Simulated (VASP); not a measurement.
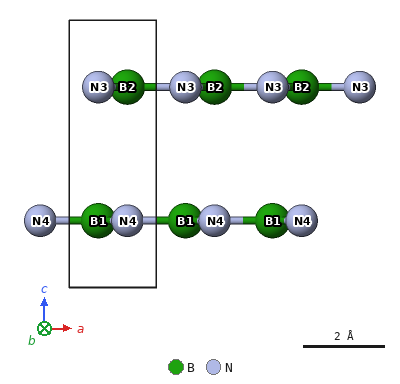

Solid BN (set up in P6_3/mmc), before the relaxation. The picture is a ball-and-stick view of the cell of the calculation, repeated 3 × 1 × 1 with one cell outlined, seen along the b axis.

The run lets cell and atoms move.

All numbers below come from Kohn-Sham DFT of a periodic cell, PBE with D3(BJ), VASP PAW PBE potentials, recommended in VASP 6.6.1.

Input file:
```
SYSTEM = BN
PREC     = Accurate       ! precision mode
ENCUT    = 200            ! plane-wave cutoff, eV
EDIFF    = 1E-7           ! SCF threshold, eV
ISMEAR   = 0              ! smearing method
SIGMA    = 0.02           ! smearing width, eV
LREAL    = .False.        ! projectors in reciprocal space
LASPH    = .True.         ! aspherical terms in the spheres
NELM     = 60             ! most SCF steps
ALGO     = Normal         ! electronic algorithm
ISIF     = 3              ! what is computed and relaxed
LWAVE    = .False.        ! write WAVECAR
LCHARG   = .False.        ! write CHGCAR
GGA      = PE             ! functional
IVDW     = 12             ! dispersion correction
IBRION   = 2              ! ionic algorithm
NSW      = 80             ! ionic steps
EDIFFG   = -0.002         ! ionic threshold
```

Command:
```bash
cat potpaw_PBE.64/B/POTCAR potpaw_PBE.64/N/POTCAR > POTCAR
mpirun -np 1 vasp_std > vasp.out
```

The structure:
```xyz
4
Lattice="2.4982 0.0000 0.0000 -1.2491 2.1635 0.0000 0.0000 0.0000 6.6357" Properties=species:S:1:pos:R:3 pbc="T T T"
B     0.0000    1.4424    1.6589
B     1.2491    0.7212    4.9768
N     0.0000    1.4424    4.9768
N     1.2491    0.7212    1.6589
```

Q: What does the optimiser find from here?

A: No atom moves by more than 0.005 Å relative to the cell. The drawn cell changes as follows: a = b 2.498 → 2.374 Å (−5.0 %), c 6.636 → 4.943 Å (−25.5 %); the volume changes by −32.8 %. Some distances before and after: B1–N4 1.442 → 1.370 Å. The space group stays P6_3/mmc (No. 194). The energy falls by 4.529 eV per cell of the calculation in 14 geometry steps. All forces vanish by symmetry, so only the cell relaxes. Pressure: −101.59 GPa at the start and 0.00 GPa at the end. At step 1 the optimiser overshot: the energy rose above the start, and later steps came back. The volume changes by over a tenth within one run on a fixed set of plane waves, so the end point should be relaxed again from the new cell.

History of the run:

| step | E − E(0), meV/atom | pressure, GPa | volume, Å³/atom |
| --- | --- | --- | --- |
| 0 | 0.00 | -101.59 | 8.967 |
| 1 | 7314.02 | 1182.45 | 3.426 |
| 2 | -654.98 | -32.85 | 7.524 |
| 3 | -701.75 | -10.95 | 7.209 |
| 4 | -708.91 | 2.02 | 7.041 |
| 5 | -1128.31 | -2.45 | 5.960 |
| 6 | -1132.08 | -2.48 | 6.046 |
| 7 | -1132.04 | -2.48 | 6.067 |
| 8 | -1131.58 | 4.65 | 5.992 |
| 9 | -1132.25 | 0.06 | 6.040 |
| 10 | -1132.31 | 0.07 | 6.030 |
| 11 | -1132.31 | 0.08 | 6.028 |
| 12 | -1132.31 | 0.07 | 6.028 |
| 13 | -1132.31 | -0.16 | 6.031 |
| 14 | -1132.31 | 0.00 | 6.029 |

After the run, drawn alike:

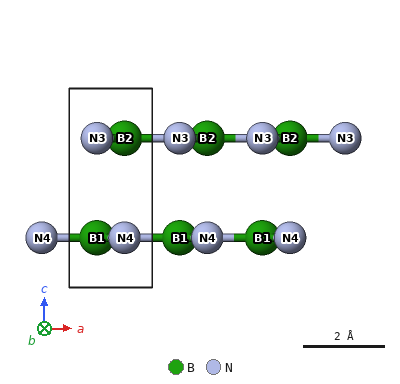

Time and hardware: the PBE+D3(BJ) cell relaxation behind this (4 atoms in its input) took 61 s on one MPI rank of Intel Xeon Platinum 8488C (Sapphire Rapids). The host was shared, so the time is rough.

A closer look at the VASP input:

There is a fault in the input of the VASP run above. ENCUT = 200 eV lies below the default cutoff (ENMAX) of the N potential. An incomplete basis shows most in the stress, where it acts as a false pressure (Pulay stress), and so also in a relaxed cell. The usual choice for stresses is about 1.3 times the largest ENMAX.

So the calculation was run again with this line in the INCAR, all else as before:

```
ENCUT = 520
```

|  | first run | second run |
| --- | --- | --- |
| relaxed volume per atom (Å³) | 6.03 | 8.96 |
| relaxed length of the first cell vector (Å) | 2.374 | 2.507 |
| relaxed length of the third cell vector (Å) | 4.943 | 6.585 |
| gap on the k mesh (eV) | 4.09 | 4.27 |

With the change the relaxed volume per atom grows by 2.93 Å³ (49 %) and the gap rises by 0.18 eV. As far as this setting goes, the second run's values are the better ones. The other settings and the input cell are as before, and weren't tested. The table's cell vectors are those of the input file, which needn't be the axes named or drawn above.

Both runs used VASP 6.6.1, the later one in a build with local bug fixes that don't change this comparison. The second took 204 s on one core of an Intel Xeon Platinum 8375C, on a shared host.
